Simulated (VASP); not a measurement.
# Run report: TiSn, geometry relaxation (part 7 of 7)

Continued. System: TiSn (8 atoms in the cell). Method: Kohn-Sham DFT of a periodic cell, PBE, VASP PAW PBE potentials, recommended, no spin polarisation (VASP 6.6.1); cutoff 520 eV, 4×4×6 k-mesh, Gaussian smearing of 0.15 eV. The structure was built on a prototype by a generator; it need not be a known phase.

Geometry of the input (Å; fractional positions):
```
3.9928  -4.7620  0.0409
4.0383  4.8000  -0.1825
-0.0724  -0.0953  4.1912
Ti 0.2430  0.2456  0.0109
Ti 0.2520  0.7302  0.0151
Ti 0.7391  0.2446  0.0324
Ti 0.7641  0.7557  0.0119
Sn 0.9829  0.9937  0.5151
Sn 0.9904  0.4761  0.5124
Sn 0.5027  0.0116  0.4719
Sn 0.5170  0.5124  0.4922
```

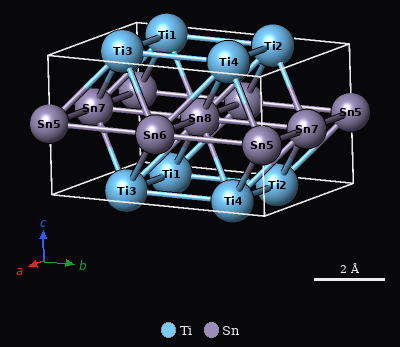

**Figure 1.** The geometry at step 15, counting from 0 (ball-and-stick view of the cell of the calculation, seen slightly off an axis; atoms are numbered from 1 in the order of the input).

Trajectory as extended XYZ, continued:
```
8
Lattice="4.0353 -4.8200 0.2171 4.0319 4.8201 -0.2243 -0.0027 -0.1929 4.1015" Properties=species:S:1:pos:R:3:forces:R:3 step=13 energy=-48.47053
Ti    1.9993   -0.0211    0.0329   -0.0052   0.0081  -0.0110
Ti    4.0199    2.3872   -0.0811   -0.0264   0.0193   0.0118
Ti    4.0138   -2.4291    0.1400    0.0093   0.0022   0.0005
Ti    6.0277   -0.0240    0.0293    0.0227   0.0136  -0.0085
Sn    8.0356   -0.1020    2.0739    0.0461  -0.0384   0.0093
Sn    6.0275   -2.5243    2.1881    0.0294   0.0049   0.0029
Sn    6.0327    2.3164    1.9624   -0.0502  -0.0057   0.0074
Sn    4.0176   -0.1029    2.0804   -0.0257  -0.0042  -0.0123
8
Lattice="4.0353 -4.8200 0.2164 4.0321 4.8203 -0.2254 -0.0036 -0.1930 4.1019" Properties=species:S:1:pos:R:3:forces:R:3 step=14 energy=-48.47050
Ti    1.9994   -0.0211    0.0324   -0.0064   0.0094  -0.0113
Ti    4.0201    2.3876   -0.0821   -0.0280   0.0193   0.0135
Ti    4.0140   -2.4292    0.1391    0.0125  -0.0003   0.0052
Ti    6.0277   -0.0237    0.0279    0.0226   0.0142  -0.0065
Sn    8.0356   -0.1020    2.0726    0.0445  -0.0343   0.0083
Sn    6.0273   -2.5241    2.1872    0.0266   0.0064   0.0015
Sn    6.0323    2.3160    1.9613   -0.0471  -0.0095   0.0023
Sn    4.0170   -0.1030    2.0798   -0.0246  -0.0051  -0.0131
8
Lattice="4.0353 -4.8200 0.2169 4.0320 4.8202 -0.2247 -0.0030 -0.1930 4.1016" Properties=species:S:1:pos:R:3:forces:R:3 step=15 energy=-48.47052
Ti    1.9993   -0.0211    0.0327   -0.0037   0.0084  -0.0104
Ti    4.0199    2.3873   -0.0814   -0.0261   0.0267   0.0099
Ti    4.0139   -2.4291    0.1397    0.0117  -0.0019  -0.0002
Ti    6.0277   -0.0239    0.0288    0.0185   0.0171  -0.0115
Sn    8.0356   -0.1020    2.0735    0.0505  -0.0350   0.0146
Sn    6.0274   -2.5243    2.1878    0.0282   0.0115   0.0047
Sn    6.0326    2.3163    1.9621   -0.0487  -0.0176   0.0056
Sn    4.0174   -0.1030    2.0802   -0.0304  -0.0093  -0.0127
8
Lattice="4.0354 -4.8176 0.2164 4.0310 4.8170 -0.2218 -0.0018 -0.1913 4.1038" Properties=species:S:1:pos:R:3:forces:R:3 step=16 energy=-48.47143
Ti    1.9991   -0.0207    0.0327   -0.0040   0.0052   0.0031
Ti    4.0179    2.3884   -0.0791   -0.0241   0.0057  -0.0059
Ti    4.0149   -2.4289    0.1399    0.0107   0.0043   0.0071
Ti    6.0275   -0.0229    0.0295    0.0097   0.0110   0.0024
Sn    8.0392   -0.1039    2.0785    0.0136  -0.0116  -0.0036
Sn    6.0299   -2.5210    2.1904    0.0084   0.0090  -0.0070
Sn    6.0289    2.3125    1.9661   -0.0064  -0.0183   0.0110
Sn    4.0147   -0.1035    2.0817   -0.0080  -0.0053  -0.0071
```

Key numbers:

```tsv
quantity	value
outcome	converged
space group (tolerance 0.01 Å)	P1 (1) → Cm (8)
electrons treated	104
free energy	−48.4714 eV
Fermi energy	9.731 eV
gap on the k-point mesh	none (metallic)
pressure	−0.06 GPa
final volume	159.13 Å³
largest force (length of the vector) at the end	0.025 eV/Å
final cell	a = 6.288 Å, b = 6.285 Å, c = 4.108 Å, α = 94.08°, β = 86.00°, γ = 100.18°
wall time	25 min (CPU time 1.6 h)
peak memory	0.4 GiB
```

Hardware: 4 MPI ranks of Intel Xeon Platinum 8559C (Emerald Rapids). The host was shared with other jobs.

Checking the settings:

There is a warning in the output of the VASP run above:

```
You have a (more or less) 'small supercell' and for smaller cells
it is recommended to use the reciprocal-space projection scheme!
The real-space optimization is not efficient for small cells and it
is also less accurate ...
Therefore, set LREAL=.FALSE. in the INCAR file.
```

LREAL = Auto evaluates the projectors on a real-space grid. That approximation is meant to save time in large cells, and LREAL = .FALSE. avoids its error.

So the calculation was run again with this line in the INCAR, all else as before:

```
LREAL = .FALSE.
```

The warning no longer appears.

|  | first run | second run |
| --- | --- | --- |
| energy per atom, σ → 0 (eV) | -6.0552 | -6.0541 |
| relaxed volume per atom (Å³) | 19.89 | 19.89 |
| relaxed length of the first cell vector (Å) | 6.288 | 6.283 |
| relaxed length of the second cell vector (Å) | 6.285 | 6.285 |
| relaxed length of the third cell vector (Å) | 4.108 | 4.111 |

Here the values hardly move, which could only be known by checking.

Both runs used VASP 6.6.1, the later one in a build with local bug fixes. The second took 83 min on one core of an Intel Xeon 6975P-C, on a shared host.

The calculation was launched with:

```sh
cat potpaw_PBE.64/Ti_sv/POTCAR potpaw_PBE.64/Sn_d/POTCAR > POTCAR
mpirun -np 4 vasp_std > vasp.out
```
